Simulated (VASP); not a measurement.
# SmTa: structure and properties in VASP, part 2 of 4

What structure does SmTa take at this level, and what are its properties? The cell is invented: it takes the structure of a Materials Project entry for YZr (space group 187 there), with all of its atoms replaced by other elements, volume scaled by an estimate. It may not be a known or stable phase.

VASP 6.6.1, plane waves and PAW; the level of theory is named at each step.

Still holding for the runs below: The cell holds one magnetic atom, so no antiferromagnetic order fits into it. The k-mesh is coarse for a metal. Without U or exact exchange the f electrons of Sm come out too delocalised, which can shrink the cell and pin f bands at the Fermi level.

So far, moment of the cell, from the last line of the log (μB): step 2 (relaxing cell and atoms (PBE + D4)) -5.59. The relaxed cell has a = 3.074, c = 5.428 Å (conventional setting).

### 3. Second relaxation

Level of this step: PBE with D4, spin-polarised from a ferromagnetic start (one magnetic atom a cell); plane waves and PAW (Ta_pv, Sm); invented cell (VASP).

A relaxation keeps the plane waves of the cell it began with, so it is repeated from the new cell, on a basis made for it.

File INCAR:

```
SYSTEM = SmTa
PREC = Accurate
ENCUT = 450
EDIFF = 1E-06
NELM = 100
ISMEAR = 1
SIGMA = 0.2
LREAL = .FALSE.
ALGO = Normal
GGA = PE
IVDW = 13
ISPIN = 2
MAGMOM = 0 5
LMAXMIX = 6
LORBIT = 11
LWAVE = .FALSE.
LCHARG = .FALSE.
IBRION = 2
NSW = 60
ISIF = 3
EDIFFG = -0.01
```

File POSCAR:

```
SmTa
1.0
    3.0740551692      0.0000000000      0.0000000000
   -1.5370275846      2.6622102010      0.0000000000
    0.0000000000      0.0000000000      5.4277549609
Ta Sm
1 1
Direct
    0.3333333300      0.6666666700      0.0000000000
    0.6666666700      0.3333333300      0.5000000000
```

File KPOINTS:

```
Automatic mesh
0
Gamma
7 7 4
0 0 0
```

PAW data sets: Ta_pv and Sm (PBE family, release 64).

Launch:

```
> mpirun -np 1 vasp_std
```

The log of the run:

```text
[... set-up lines as in an earlier step ...]
 entering main loop
       N       E                     dE             d eps       ncg     rms          rms(c)
DAV:   1     0.157560239353E+03    0.15756E+03   -0.10723E+04  2484   0.485E+03
DAV:   2     0.481922640992E+01   -0.15274E+03   -0.14367E+03  2436   0.439E+02
DAV:   3    -0.176861494015E+02   -0.22505E+02   -0.21154E+02  3296   0.138E+02
DAV:   4    -0.200202640520E+02   -0.23341E+01   -0.22282E+01  3728   0.363E+01
DAV:   5    -0.202696283074E+02   -0.24936E+00   -0.23581E+00  3428   0.100E+01    0.421E+01
DAV:   6    -0.238621186047E+02   -0.35925E+01   -0.38870E+01  3380   0.560E+01    0.524E+01
DAV:   7    -0.258832767321E+02   -0.20212E+01   -0.78655E+01  3092   0.130E+02    0.189E+02
DAV:   8    -0.278020733546E+02   -0.19188E+01   -0.43438E+00  3560   0.164E+01    0.123E+02
DAV:   9    -0.194406307392E+02    0.83614E+01   -0.22747E+01  2808   0.106E+02    0.431E+01
DAV:  10    -0.197131533751E+02   -0.27252E+00   -0.25320E+00  3600   0.127E+01    0.130E+01
DAV:  11    -0.198212373817E+02   -0.10808E+00   -0.15062E-01  3536   0.674E+00    0.792E+00
DAV:  12    -0.198349398732E+02   -0.13702E-01   -0.54942E-02  3344   0.609E+00    0.666E+00
DAV:  13    -0.198760299489E+02   -0.41090E-01   -0.20267E-02  3700   0.298E+00    0.442E+00
DAV:  14    -0.199081564944E+02   -0.32127E-01   -0.29281E-02  3364   0.432E+00    0.245E+00
DAV:  15    -0.199003061398E+02    0.78504E-02   -0.12544E-02  3328   0.305E+00    0.131E+00
DAV:  16    -0.199041340364E+02   -0.38279E-02   -0.60673E-03  3344   0.190E+00    0.983E-01
DAV:  17    -0.199054620256E+02   -0.13280E-02   -0.42386E-03  3448   0.166E+00    0.605E-01
DAV:  18    -0.199051871715E+02    0.27485E-03   -0.19748E-03  2972   0.137E+00    0.618E-01
DAV:  19    -0.199051666943E+02    0.20477E-04   -0.54377E-04  3620   0.556E-01    0.516E-01
DAV:  20    -0.199051053275E+02    0.61367E-04   -0.16506E-04  3444   0.286E-01    0.524E-01
DAV:  21    -0.199051400867E+02   -0.34759E-04   -0.59403E-05  3264   0.212E-01    0.488E-01
DAV:  22    -0.199051180991E+02    0.21988E-04   -0.21364E-05  3152   0.146E-01    0.548E-01
DAV:  23    -0.199051195104E+02   -0.14112E-05   -0.67952E-06  2900   0.640E-02    0.559E-01
DAV:  24    -0.199051210509E+02   -0.15405E-05   -0.71144E-07  2000   0.160E-02    0.572E-01
DAV:  25    -0.199051161552E+02    0.48956E-05   -0.84061E-07  2064   0.228E-02    0.606E-01
DAV:  26    -0.199051161412E+02    0.13977E-07   -0.28090E-07  1416   0.724E-03
   1 F= -.20539902E+02 E0= -.20536940E+02  d E =-.205399E+02  mag=     5.5947
 curvature:   0.00 expect dE= 0.000E+00 dE for cont linesearch  0.000E+00
 trial: gam= 0.00000 g(F)=  0.331E-44 g(S)=  0.695E-04 ort = 0.000E+00 (trialstep = 0.100E+01)
 search vector abs. value=  0.695E-04
 bond charge predicted
       N       E                     dE             d eps       ncg     rms          rms(c)
DAV:   1    -0.199060944512E+02   -0.97830E-03   -0.12787E-02  2740   0.517E+00    0.645E-01
DAV:   2    -0.199408358852E+02   -0.34741E-01   -0.43061E-02  3392   0.645E+00    0.448E+00
DAV:   3    -0.199050967942E+02    0.35739E-01   -0.27530E-02  2960   0.506E+00    0.459E-01
DAV:   4    -0.199053953267E+02   -0.29853E-03   -0.19793E-03  3528   0.789E-01    0.205E-01
DAV:   5    -0.199053125689E+02    0.82758E-04   -0.32617E-04  3260   0.525E-01    0.234E-01
DAV:   6    -0.199053263273E+02   -0.13758E-04   -0.19902E-04  3388   0.394E-01    0.148E-01
DAV:   7    -0.199053335273E+02   -0.72000E-05   -0.14788E-04  2888   0.406E-01    0.959E-02
DAV:   8    -0.199053440771E+02   -0.10550E-04   -0.29543E-05  3516   0.131E-01    0.628E-02
DAV:   9    -0.199053359983E+02    0.80788E-05   -0.21043E-05  3192   0.133E-01    0.348E-02
DAV:  10    -0.199053348675E+02    0.11308E-05   -0.17562E-06  2044   0.335E-02    0.148E-02
DAV:  11    -0.199053353148E+02   -0.44725E-06   -0.19461E-06  1912   0.196E-02
   2 F= -.20539942E+02 E0= -.20536930E+02  d E =-.399050E-04  mag=     5.5900
[... from here on, the cycles between the ionic steps are left out ...]
   3 F= -.20539942E+02 E0= -.20536935E+02  d E =-.404643E-04  mag=     5.5899
   4 F= -.20539954E+02 E0= -.20536931E+02  d E =-.116423E-04  mag=     5.5905
   5 F= -.20539979E+02 E0= -.20536921E+02  d E =-.369517E-04  mag=     5.5924
   6 F= -.20539998E+02 E0= -.20536874E+02  d E =-.557317E-04  mag=     5.5961
   7 F= -.20539992E+02 E0= -.20536833E+02  d E =-.502230E-04  mag=     5.5980
   8 F= -.20539998E+02 E0= -.20536856E+02  d E =-.554443E-04  mag=     5.5971
   9 F= -.20540000E+02 E0= -.20536871E+02  d E =-.574302E-04  mag=     5.5966
  10 F= -.20540017E+02 E0= -.20536889E+02  d E =-.175381E-04  mag=     5.5964
 ZBRENT: can't locate minimum, use default step
 trial-energy change:   -0.000018  1 .order   -0.000028   -0.000027   -0.000030
 step:   0.3297(harm=  0.3297)  dis= 0.00000  next Energy=   -20.540130 (dE=-0.131E-03)
 bond charge predicted
       N       E                     dE             d eps       ncg     rms          rms(c)
DAV:   1    -0.199069876420E+02   -0.25290E-02   -0.85277E-03  3100   0.229E+00    0.144E+00
DAV:   2    -0.202340506685E+02   -0.32706E+00   -0.37463E-01  3052   0.180E+01    0.135E+01
DAV:   3    -0.198980693320E+02    0.33598E+00   -0.27106E-01  2984   0.170E+01    0.463E-01
DAV:   4    -0.199036118400E+02   -0.55425E-02   -0.13277E-02  3408   0.987E-01    0.359E-01
DAV:   5    -0.199037245280E+02   -0.11269E-03   -0.10505E-03  3480   0.456E-01    0.120E-01
DAV:   6    -0.199037345800E+02   -0.10052E-04   -0.88227E-05  3232   0.109E-01    0.735E-02
DAV:   7    -0.199037401963E+02   -0.56163E-05   -0.21629E-05  3720   0.674E-02    0.689E-02
DAV:   8    -0.199037375118E+02    0.26845E-05   -0.46714E-06  2464   0.549E-02    0.531E-02
DAV:   9    -0.199037375781E+02   -0.66331E-07   -0.69497E-06  3084   0.428E-02
  11 F= -.20540051E+02 E0= -.20536946E+02  d E =-.512811E-04  mag=     5.5952
 curvature:  -0.26 expect dE=-0.175E-06 dE for cont linesearch -0.113E-07
 trial: gam=-0.00003 g(F)=  0.123E-44 g(S)=  0.671E-06 ort = 0.378E-05 (trialstep = 0.132E+00)
 search vector abs. value=  0.671E-06
 reached required accuracy - stopping structural energy minimisation
```

Wall time 5.9 min (1 MPI rank of AMD EPYC 7R43, shared host); peak memory 0.21 GiB.

Parts of OUTCAR (step 3):

```text
  LATTYP: Found a hexagonal cell.
 ALAT       =     3.0740551692
 C/A-ratio  =     1.7656660867

The static configuration has the point symmetry D_3h.

 Found     24 irreducible k-points:

   ENCUT  =  450.0 eV  33.07 Ry    5.75 a.u.   5.32  5.32  9.39*2*pi/ulx,y,z

   NELECT =      27.0000    total number of electrons

 E-fermi :   4.7986

 spin component 1
 k-point     1 :       0.0000    0.0000    0.0000
  band No.  band energies     occupation
    ...
     11       4.4200      1.01113
     12       4.5047      1.02898
     13       4.5047      1.02898
     14       4.6212      1.00909
     15       4.6212      1.00909
     16       4.8577      0.26153
     17       5.3506     -0.00034
     18       5.8437     -0.00000
     19       5.8437     -0.00000
     20       6.6252     -0.00000

 k-point     2 :       0.1429    0.0000    0.0000
  band No.  band energies     occupation
    ...
     12       4.4352      1.01379
     13       4.4718      1.02149
     14       4.5474      1.03531
     15       4.6000      1.02440
     16       4.6921      0.88755
     17       5.0944     -0.02858
     18       5.5322     -0.00000
     19       6.0925     -0.00000
     20       6.4224     -0.00000

 k-point     3 :       0.2857    0.0000    0.0000
  band No.  band energies     occupation
    ...
     13       4.4024      1.00850
     14       4.4258      1.01209
     15       4.6603      0.95697
     16       4.6672      0.94401
     17       4.7130      0.82809
     18       5.0128     -0.03100
     19       5.9718     -0.00000
     20       6.5901     -0.00000

 k-point     4 :       0.4286    0.0000    0.0000
  band No.  band energies     occupation
    ...
     13       4.3003      1.00120
     14       4.6631      0.95185
     15       4.6656      0.94705
     16       4.7082      0.84250
     17       4.7821      0.56946
     18       5.3876     -0.00013
     19       5.8437     -0.00000
     20       6.2917     -0.00000

  DFT-D4 for vdW energy calculation

  Edisp (eV):   -0.63631

  Total      -0.00333    -0.00333     0.00236     0.00000     0.00000     0.00000
  in kB      -0.12058    -0.12058     0.08540     0.00000     0.00000     0.00000
  external pressure =       -0.05 kB  Pullay stress =        0.00 kB

  energy-cutoff  :      450.00
  volume of cell :       44.30
      direct lattice vectors                 reciprocal lattice vectors
     3.067427014  0.000000000 -0.000000000     0.326006127  0.188219702  0.000000000
    -1.533713507  2.656470048  0.000000000    -0.000000000  0.376439403 -0.000000000
    -0.000000000  0.000000000  5.436850806     0.000000000 -0.000000000  0.183930006

 POSITION                                       TOTAL-FORCE (eV/Angst)
 -----------------------------------------------------------------------------------
     -0.00000      1.77098      0.00000        -0.000000     -0.000000      0.000000
      1.53371      0.88549      2.71843         0.000000      0.000000     -0.000000
 -----------------------------------------------------------------------------------
    total drift:                               -0.000022      0.000012      0.000000

  FREE ENERGIE OF THE ION-ELECTRON SYSTEM (eV)
  ---------------------------------------------------
  free  energy   TOTEN  =       -20.5400509214 eV

  energy  without entropy=      -20.5307369992  energy(sigma->0) =      -20.53694628

 total charge
# of ion       s       p       d       f       tot
--------------------------------------------------
    1        0.383   6.103   2.240   0.000   8.726
    2        2.083   5.589   0.759   5.445  13.877
--------------------------------------------------
tot          2.466  11.692   2.999   5.445  22.603

 magnetization (x)
# of ion       s       p       d       f       tot
--------------------------------------------------
    1       -0.012  -0.007  -0.265   0.000  -0.285
    2        0.006  -0.075   0.233   5.365   5.530
--------------------------------------------------
tot         -0.006  -0.082  -0.032   5.365   5.245

[... 4 parts as in an earlier step ...]

[... 11 further parts left out ...]
```

CONTCAR:

```
SmTa
   1.00000000000000
     3.0674270139763857    0.0000000000000000   -0.0000000000000000
    -1.5337135069881929    2.6564700480515890    0.0000000000000000
    -0.0000000000000000    0.0000000000000000    5.4368508062380903
  Ta              Sm
     1     1
Direct
     0.3333333300000021    0.6666666699999979    0.0000000000000000
     0.6666666699999979    0.3333333300000021    0.5000000000000000
```

The steps of the relaxation:

```
step  energy less that of the first step (eV)  largest force (eV/Å)  pressure (GPa)  volume (Å³)
   1                                   0.0000                0.0000            0.01        44.42
   2                                   0.0000                0.0000           -0.30        44.43
   3                                   0.0000                0.0000           -0.26        44.43
   4                                  -0.0001                0.0000           -0.23        44.42
   5                                  -0.0001                0.0000           -0.29        44.41
   6                                  -0.0001                0.0000           -0.18        44.37
   7                                  -0.0001                0.0000           -0.20        44.36
   8                                  -0.0001                0.0000           -0.13        44.37
   9                                  -0.0001                0.0000           -0.22        44.37
  10                                  -0.0001                0.0000           -0.25        44.35
  11                                  -0.0001                0.0000           -0.01        44.30
```

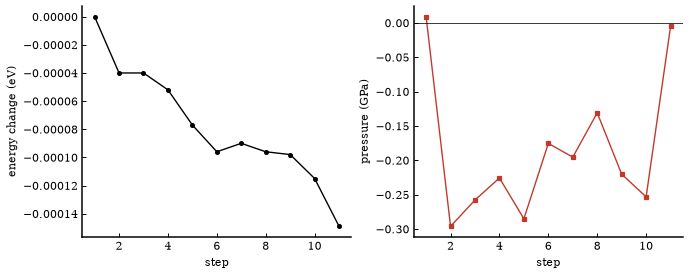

Energy and pressure along the relaxation.

```
conventional cell, symmetrised  before  after  change
                         a (Å)   3.074  3.067  -0.2 %
                         b (Å)   3.074  3.067  -0.2 %
                         c (Å)   5.428  5.437  +0.2 %
              volume (Å³/atom)   22.21  22.15  -0.3 %
```

Final coordinates:

```
Ta Sm
1.0
     3.06743    0.00000    0.00000
    -1.53371    2.65647    0.00000
     0.00000    0.00000    5.43685
Ta Sm
1 1
Direct
  0.33333 0.66667 0.00000
  0.66667 0.33333 0.50000
```

This step gave:

```yaml
free_energy_toten: -20.54 eV
energy_at_zero_smearing: -20.54 eV
fermi_energy: 4.799 eV
pressure: -0.005192 GPa
moment_of_the_cell_from_the_last_line_of_the_log: 5.595 μB
scf_cycles_over_all_ionic_steps: 103
```

Spin moment in the PAW sphere by atom:

```
atom  spin moment in the PAW sphere (μB)
 Ta1                               -0.28
 Sm2                                5.53
```

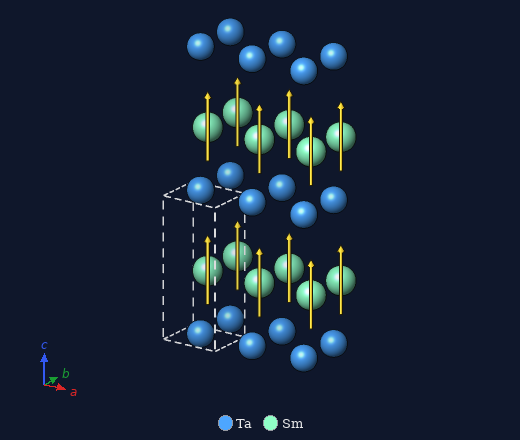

Spin moment in the PAW sphere as arrows, the longest 5.53 μB. Up and down stand for the sign. Arrows give size and sign along the axis of quantisation, drawn up and down the page. 3×2×2 cells are drawn. Some periodic images of atoms are drawn too.

It ends with forces that vanish by symmetry and a pressure of -0.01 GPa.

### Rerun: LASPH was left off

The input of the cell relaxation in step 3 doesn't set LASPH, which is off by default. Inside the PAW spheres, exchange and correlation then miss part of what the density's non-spherical shape contributes. That usually matters most for d and f shells, such as those of Ta and Sm, and VASP doesn't warn of it.

The rerun turns LASPH on. Its thresholds are tighter too, and the first input is also run with tightened thresholds, to tell their effect from the setting's. Changes to INCAR:

```diff
-EDIFF = 1E-06
+EDIFF = 1E-08
-NELM = 100
+NELM = 300
-NSW = 60
+NSW = 200
-EDIFFG = -0.01
+EDIFFG = -0.0035
+KPAR = 2
+LASPH = .TRUE.
```

KPAR shares the k points among the ranks. Started by `mpirun -np 2 vasp_std`, it ends with:

```text
DAV:  17    -0.199442348036E+02    0.81636E-07   -0.81188E-09  1804   0.450E-03    0.875E-04
DAV:  18    -0.199442347718E+02    0.31775E-07   -0.26773E-09  1280   0.176E-03    0.419E-04
DAV:  19    -0.199442347693E+02    0.24629E-08   -0.22353E-09  1140   0.101E-03
   5 F= -.20579945E+02 E0= -.20577041E+02  d E =-.439126E-04  mag=     5.5371
 curvature:  -0.57 expect dE=-0.170E-05 dE for cont linesearch -0.303E-06
 trial: gam=-0.11277 g(F)=  0.246E-43 g(S)=  0.299E-05 ort = 0.104E-04 (trialstep = 0.960E+00)
 search vector abs. value=  0.321E-05
 reached required accuracy - stopping structural energy minimisation
```

Before and after:

| run | LASPH | volume (Å³/atom) | lattice constant a (Å) | lattice constant c (Å) | largest atomic moment (μB) | wall time |
| --- | --- | --- | --- | --- | --- | --- |
| first run | off | 22.151 | 3.067 | 5.437 | 5.530 | 5.9 min |
| tighter thresholds | off | 22.144 | 3.068 | 5.432 | 5.528 | 75 s |
| rerun | on | 22.184 | 3.078 | 5.408 | 5.508 | 1.7 min |

The first run was on 1 MPI rank of AMD EPYC 7R43 (Zen 3), shared host. The new runs used another build of VASP 6.6.1, on 2 MPI ranks of AMD EPYC (Zen 4) in a virtual machine, shared host.

The same test was made on these other runs of the study:

| run | quantity | first | rerun | wall time, on various hosts |
| --- | --- | --- | --- | --- |
| PBE with D4 cell relaxation, first cell vector 3.361 Å, with tighter thresholds too in the rerun | lattice constant a (Å) | 3.074 | 3.083 | 13 min (1 rank) → 8.9 min (2 ranks) |
|  | lattice constant c (Å) | 5.428 | 5.404 |  |

The lattice constant a goes from 3.067 to 3.078 Å (+0.3 %) and the lattice constant c goes from 5.437 to 5.408 Å (-0.5 %). An open f shell has many self-consistent states close together, and a small change of settings can tip a run from one into another. So part of these changes can be a change of state, and no run here is shown to hold the lowest.

(Continued in part 3 of 4.)

[Lines on the potential files, build, host, timing and source positions are cut from VASP's logs without a mark.]

[Logs are printed without paths, hosts, clocks, repeated set-up lines and the standing remarks that a program may print on its own settings, such as how far it seeks lower states.]

[Hosts, paths, dates, database ids (printed as entryN), source tags and the programs' standing remarks are cut or masked in the printed files.]

[In band tables of VASP the shares of atoms and orbitals are scaled to a sum of 1 inside the atoms' spheres.]
